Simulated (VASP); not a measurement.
**Geometry relaxation of NiO (part 2 of 3)**

NiO (Fm-3m, 4 atoms in the cell); Kohn-Sham DFT of a periodic cell, PBE, VASP PAW PBE potentials, recommended, spin-polarised (VASP 6.6.1); cutoff 350 eV, 12×12×12 k-mesh, Gaussian smearing of 0.02 eV, collinear spins. The structure derives from an entry of the Crystallography Open Database.

Geometry of the input (Å; fractional positions):
```
0.0000  2.0859  2.0859
2.0859  0.0000  2.0859
4.1718  2.0859  -2.0859
Ni 0.0000  0.0000  0.0000
Ni 0.5000  0.0000  0.5000
O  0.7500  0.5000  0.2500
O  1.2500  0.5000  0.7500
```

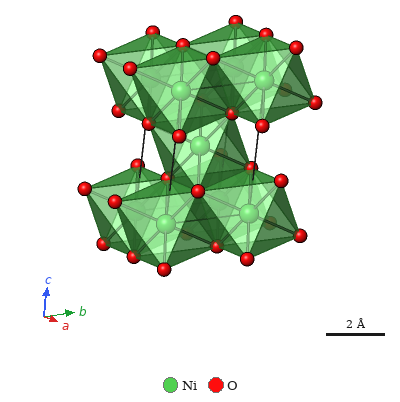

The input geometry (polyhedral view of the reduced cell, seen slightly off an axis; polyhedra are completed across the faces of the cell).

### Parts of OUTCAR, continued
```
----------------------------------------------------------------------------------------

 KPOINTS: Automatic mesh

Automatic generation of k-mesh.
 Grid dimensions read from file:
 generate k-points for:   12   12   12

 Generating k-lattice:

  Cartesian coordinates                     Fractional coordinates (reciprocal lattice)
    -0.009987687  0.029963062  0.009987687     0.083333333  0.000000000 -0.000000000
     0.019975375 -0.019975375  0.019975375     0.000000000  0.083333333  0.000000000
     0.009987687  0.009987687 -0.009987687     0.000000000  0.000000000  0.083333333

  Length of vectors
     0.033125411  0.034598364  0.017299182

  Shift w.r.t. Gamma in fractional coordinates (k-lattice)
     0.000000000  0.000000000  0.000000000

 Subroutine IBZKPT returns following result:
 ===========================================

 Found    189 irreducible k-points:

 Following reciprocal coordinates:
            Coordinates               Weight
  0.000000  0.000000  0.000000      1.000000
  0.083333  0.000000 -0.000000      6.000000
  0.166667  0.000000 -0.000000      6.000000
  0.250000  0.000000  0.000000      6.000000
  0.333333  0.000000  0.000000      6.000000
  0.416667  0.000000  0.000000      6.000000
  0.500000  0.000000  0.000000      3.000000
  0.000000  0.083333  0.000000      6.000000
  0.166667  0.083333 -0.000000      6.000000
  0.250000  0.083333  0.000000     12.000000
  0.333333  0.083333  0.000000     12.000000
  0.416667  0.083333  0.000000     12.000000
  0.500000  0.083333  0.000000     12.000000
 -0.416667  0.083333 -0.000000     12.000000
 -0.333333  0.083333  0.000000     12.000000
 -0.250000  0.083333 -0.000000     12.000000
 -0.166667  0.083333 -0.000000     12.000000
 -0.083333  0.083333 -0.000000     12.000000
  0.000000  0.166667  0.000000      6.000000
  0.333333  0.166667  0.000000      6.000000
  0.416667  0.166667  0.000000     12.000000
  0.500000  0.166667  0.000000     12.000000
 -0.416667  0.166667 -0.000000     12.000000
 -0.333333  0.166667  0.000000     12.000000
 [... further k-points ...]
   k-points           NKPTS =    189   k-points in BZ     NKDIM =    189   number of bands    NBANDS=     20
   number of dos      NEDOS =    301   number of ions     NIONS =      4
   total plane-waves  NPLWV =  10368
   dimension x,y,z NGX =    18 NGY =   18 NGZ =   32
   dimension x,y,z NGXF=    36 NGYF=   36 NGZF=   64
   ions per type =               2   2
   NGX,Y,Z   is equivalent  to a cutoff of  10.14, 10.14, 10.41 a.u.
   NGXF,Y,Z  is equivalent  to a cutoff of  20.29, 20.29, 20.82 a.u.
 SYSTEM =  NiO
   PREC   = accura    normal or accurate (medium, high low for compatibility)
   ISTART =      0    job   : 0-new  1-cont  2-samecut
   ICHARG =      2    charge: 1-file 2-atom 10-const
   ISPIN  =      2    spin polarized calculation?
   LNONCOLLINEAR =      F non collinear calculations
   LSORBIT =      F    spin-orbit coupling
   LASPH  =      T    aspherical Exc in radial PAW
   ENCUT  =  350.0 eV  25.72 Ry    5.07 a.u.   4.50  4.50  7.79*2*pi/ulx,y,z
   NELM   =    120;   NELMIN=  2; NELMDL= -5     # of ELM steps
   EDIFF  = 0.1E-06   stopping-criterion for ELM
   LREAL  =      F    real-space projection
   EDIFFG = -.2E-02   stopping-criterion for IOM
   NSW    =     80    number of steps for IOM
   IBRION =      2    ionic relax: 0-MD 1-quasi-New 2-CG
   NFREE  =      1    steps in history (QN), initial steepest desc. (CG)
   ISIF   =      3    stress and relaxation
   ISYM   =      2    0-nonsym 1-usesym 2-fastsym
   POTIM  = 0.5000    time-step for ionic-motion
   TEBEG  =    0.0;   TEEND  =   0.0 temperature during run
   PSTRESS=    0.0 pullay stress
   NELECT =      32.0000    total number of electrons
   NUPDOWN=      -1.0000    fix difference up-down
   EMIN   =  10.00;   EMAX   =-10.00  energy-range for DOS
   EFERMI =   0.00;   METHOD = LEGACY
   ISMEAR =     0;   SIGMA  =   0.02  broadening in eV -4-tet -1-fermi 0-gaus
   EFERMI_NEDOS =   21; number of points for ismear=-14 and -15
   IALGO  =     38    algorithm
   IMIX   =      4    mixing-type and parameters
     AMIX     =   0.40;   BMIX     =  1.00
     AMIX_MAG =   1.60;   BMIX_MAG =  1.00
  volume/ion in A,a.u.               =       9.08        61.25
  Fermi-wavevector in a.u.,A,eV,Ry     =   1.569680  2.966264 33.523312  2.463894
  Thomas-Fermi vector in A             =   2.671526
   LORBIT       =     11    0 simple, 1 ext, 2 COOP (PROOUT), +10 PAW based schemes
   GGA     = PE    functional components
   LHFCALC =     F    Hartree Fock is set to
   AEXX    =    0.0000 exact exchange contribution
   IVDW    =     0    specifies the selected vdW correction
   LEPSILON=     F    determine dielectric tensor
   LRPA    =     F    only Hartree local field effects (RPA)
 conjugate gradient relaxation of ions
 spin polarized calculation
 Gauss-broadening in eV      SIGMA  =   0.02
  energy-cutoff  :      350.00
  volume of cell :       36.30
 maximum number of plane-waves:       555
 NGX is ok and might be reduce to    18
   NGX =  9   NGY =  9   NGZ = 15

--------------------------------------- Ionic step        1  -------------------------------------------

 number of electron      31.9999992 magnetization       0.0000000

 number of electron      31.9999992 magnetization      -0.0000000

 Free energy of the ion-electron system (eV)
  ---------------------------------------------------
  ext. energy  EPLUGINS =         0.00000000
  ---------------------------------------------------
  free energy    TOTEN  =       -23.58367326 eV

  energy without entropy =      -23.58367326  energy(sigma->0) =      -23.58367326

------------------------ aborting loop because EDIFF is reached ----------------------------------------

  FORCE on cell =-STRESS in cart. coord.  units (eV):
  Direction    XX          YY          ZZ          XY          YZ          ZX
  --------------------------------------------------------------------------------------
  -------------------------------------------------------------------------------------
  Total       -3.1707766     -3.1707766     -3.1707766     -0.0612229      0.0612229      0.0612229
  in kB     -139.9377102   -139.9377102   -139.9377102     -2.7019855      2.7019855      2.7019855
  external PRESSURE =    -139.9377102 kB  Pullay stress =       0.0000000 kB

 VOLUME and BASIS-vectors are now :
 -----------------------------------------------------------------------------
  energy-cutoff  :      350.00
  volume of cell :       36.30
      direct lattice vectors                 reciprocal lattice vectors
     0.000000000  2.085901640  2.085901640    -0.119852248  0.359556743  0.119852248
     2.085901640  0.000000000  2.085901640     0.239704495 -0.239704495  0.239704495
     4.171803280  2.085901640 -2.085901640     0.119852248  0.119852248 -0.119852248

 POSITION                                       TOTAL-FORCE (eV/Angst)
 -----------------------------------------------------------------------------------
      0.00000      0.00000      0.00000        -0.000000     -0.000000      0.000000
      2.08590      2.08590      0.00000        -0.000000      0.000000     -0.000000
      2.08590      2.08590      2.08590        -0.000000     -0.000000      0.000000
      4.17180      2.08590      0.00000         0.000000     -0.000000      0.000000
 -----------------------------------------------------------------------------------
    total drift:                                0.000000      0.000000     -0.000000

  FREE ENERGIE OF THE ION-ELECTRON SYSTEM (eV)
  ---------------------------------------------------
  free  energy   TOTEN  =       -23.5836732634 eV

  energy  without entropy=      -23.5836732634  energy(sigma->0) =      -23.58367326

--------------------------------------- Ionic step        2  -------------------------------------------

 number of electron      31.9999998 magnetization      -0.0000000

 number of electron      31.9999998 magnetization       0.0000000

------------------------ aborting loop because EDIFF is reached ----------------------------------------

  FORCE on cell =-STRESS in cart. coord.  units (eV):
  Direction    XX          YY          ZZ          XY          YZ          ZX
  --------------------------------------------------------------------------------------
  -------------------------------------------------------------------------------------
  Total        4.8154625      4.8154625      4.8154625     -0.0623599      0.0623599      0.0623599
  in kB      238.8966278    238.8966278    238.8966278     -3.0936969      3.0936969      3.0936969
  external PRESSURE =     238.8966278 kB  Pullay stress =       0.0000000 kB

 VOLUME and BASIS-vectors are now :
 -----------------------------------------------------------------------------
  energy-cutoff  :      350.00
  volume of cell :       32.30
      direct lattice vectors                 reciprocal lattice vectors
     0.000000000  2.007673484  2.007673484    -0.124426491  0.373662470  0.124426491
     2.007673484 -0.000000000  2.007673484     0.248852983 -0.249235978  0.249235978
     4.009186142  2.001512658 -2.001512658     0.124809487  0.124809487 -0.124809487

 POSITION                                       TOTAL-FORCE (eV/Angst)
 -----------------------------------------------------------------------------------
      4.00919      2.00151     -2.00151        -0.000000     -0.000000     -0.000000
      4.01227      2.00459      2.01075         0.000000     -0.000000     -0.000000
      2.00613      2.00613      2.00921         0.000000     -0.000000     -0.000000
      4.01073      2.00305      0.00462        -0.000000      0.000000      0.000000
 -----------------------------------------------------------------------------------
    total drift:                                0.000000      0.000000     -0.000000

  FREE ENERGIE OF THE ION-ELECTRON SYSTEM (eV)
  ---------------------------------------------------
  free  energy   TOTEN  =       -23.4994420627 eV

  energy  without entropy=      -23.4994420627  energy(sigma->0) =      -23.49944206

--------------------------------------- Ionic step        3  -------------------------------------------

 number of electron      32.0000032 magnetization       0.0000000

 number of electron      32.0000032 magnetization      -0.0000000

------------------------ aborting loop because EDIFF is reached ----------------------------------------

  FORCE on cell =-STRESS in cart. coord.  units (eV):
  Direction    XX          YY          ZZ          XY          YZ          ZX
  --------------------------------------------------------------------------------------
  -------------------------------------------------------------------------------------
  Total       -0.0541251     -0.0541251     -0.0541251     -0.0585131      0.0585131      0.0585131
  in kB       -2.5055731     -2.5055731     -2.5055731     -2.7087018      2.7087018      2.7087018
  external PRESSURE =      -2.5055731 kB  Pullay stress =       0.0000000 kB

 VOLUME and BASIS-vectors are now :
 -----------------------------------------------------------------------------
  energy-cutoff  :      350.00
  volume of cell :       34.61
      direct lattice vectors                 reciprocal lattice vectors
     0.000000000  2.053597557  2.053597557    -0.121699843  0.365250483  0.121699843
     2.053597557 -0.000000000  2.053597557     0.243399686 -0.243550640  0.243550640
     4.104651019  2.051053462 -2.051053462     0.121850797  0.121850797 -0.121850797

 POSITION                                       TOTAL-FORCE (eV/Angst)
 -----------------------------------------------------------------------------------
      0.00000      0.00000      0.00000        -0.000000     -0.000000     -0.000000
      2.05233      2.05233      0.00127         0.000000      0.000000      0.000000
      2.05296      2.05296      2.05423         0.000000      0.000000      0.000000
      4.10529      2.05169      0.00191         0.000000     -0.000000     -0.000000
 -----------------------------------------------------------------------------------
    total drift:                                0.000000      0.000000     -0.000000

  FREE ENERGIE OF THE ION-ELECTRON SYSTEM (eV)
  ---------------------------------------------------
  free  energy   TOTEN  =       -23.6614897097 eV

  energy  without entropy=      -23.6614897097  energy(sigma->0) =      -23.66148971

[... ionic steps 4 to 7 ...]

--------------------------------------- Ionic step        8  -------------------------------------------

 number of electron      32.0000031 magnetization       0.0000000

 number of electron      32.0000031 magnetization      -0.0000000

------------------------ aborting loop because EDIFF is reached ----------------------------------------

  FORCE on cell =-STRESS in cart. coord.  units (eV):
  Direction    XX          YY          ZZ          XY          YZ          ZX
  --------------------------------------------------------------------------------------
  -------------------------------------------------------------------------------------
  Total        0.0089638      0.0089638      0.0089638     -0.0009332      0.0009332      0.0009332
  in kB        0.4153525      0.4153525      0.4153525     -0.0432401      0.0432401      0.0432401
  external PRESSURE =       0.4153525 kB  Pullay stress =       0.0000000 kB

 VOLUME and BASIS-vectors are now :
 -----------------------------------------------------------------------------
  energy-cutoff  :      350.00
  volume of cell :       34.58
      direct lattice vectors                 reciprocal lattice vectors
     0.000000000  2.055751453  2.055751453    -0.121405335  0.365034793  0.121405335
     2.055751453 -0.000000000  2.055751453     0.242810671 -0.243629457  0.243629457
     4.097731303  2.041979851 -2.041979851     0.122224122  0.122224122 -0.122224122

 POSITION                                       TOTAL-FORCE (eV/Angst)
 -----------------------------------------------------------------------------------
      0.00000      0.00000      0.00000        -0.000000      0.000000      0.000000
      2.04887      2.04887      0.00689        -0.000000     -0.000000      0.000000
      2.05231      2.05231      2.05919        -0.000000      0.000000     -0.000000
      4.10117      2.04542      0.01033         0.000000     -0.000000     -0.000000
 -----------------------------------------------------------------------------------
    total drift:                                0.000000      0.000000     -0.000000

  FREE ENERGIE OF THE ION-ELECTRON SYSTEM (eV)
  ---------------------------------------------------
  free  energy   TOTEN  =       -23.6617559696 eV

  energy  without entropy=      -23.6617559696  energy(sigma->0) =      -23.66175597

--------------------------------------- Ionic step        9  -------------------------------------------

 number of electron      32.0000031 magnetization      -0.0000000

 number of electron      32.0000031 magnetization       0.0000000

------------------------ aborting loop because EDIFF is reached ----------------------------------------

  FORCE on cell =-STRESS in cart. coord.  units (eV):
  Direction    XX          YY          ZZ          XY          YZ          ZX
  --------------------------------------------------------------------------------------
  -------------------------------------------------------------------------------------
  Total       -0.0134635     -0.0134635     -0.0134635     -0.0010091      0.0010091      0.0010091
  in kB       -0.6236346     -0.6236346     -0.6236346     -0.0467416      0.0467416      0.0467416
  external PRESSURE =      -0.6236346 kB  Pullay stress =       0.0000000 kB

 VOLUME and BASIS-vectors are now :
```

(Continued in part 3 of 3.)

Run time: the PBE cell relaxation behind this (4 atoms in its input) took 6.4 min of wall time on one MPI rank of Intel Xeon 6975P-C (Granite Rapids). The command was `mpirun -np 1 vasp_std > vasp.out`. The host was shared with other jobs, which can slow a run.

A second look at the settings:

A setting needs another look in the VASP run above. ENCUT = 350 eV lies below the default cutoff (ENMAX) of the O potential. An incomplete basis shows most in the stress, where it acts as a false pressure (Pulay stress), and so also in a relaxed cell. The usual choice for stresses is about 1.3 times the largest ENMAX.

The run was repeated with this line in the INCAR, and nothing else changed:

```
ENCUT = 520
```

|  | first run | second run |
| --- | --- | --- |
| relaxed volume per atom (Å³) | 8.65 | 9.20 |
| relaxed length of the first cell vector (Å) | 2.907 | 2.970 |
| relaxed length of the third cell vector (Å) | 5.013 | 5.114 |

With the change the relaxed volume per atom grows by 0.55 Å³ (6.4 %). As far as this setting goes, the second run's values are the better ones. The other settings and the input cell are as before, and weren't tested. The table's cell vectors are those of the input file, which needn't be the axes named or drawn above.

Both runs used VASP 6.6.1, the later one in a build with local bug fixes that don't change this comparison. The second took 7.7 min on one core of an Intel Xeon 6975P-C, on a shared host.
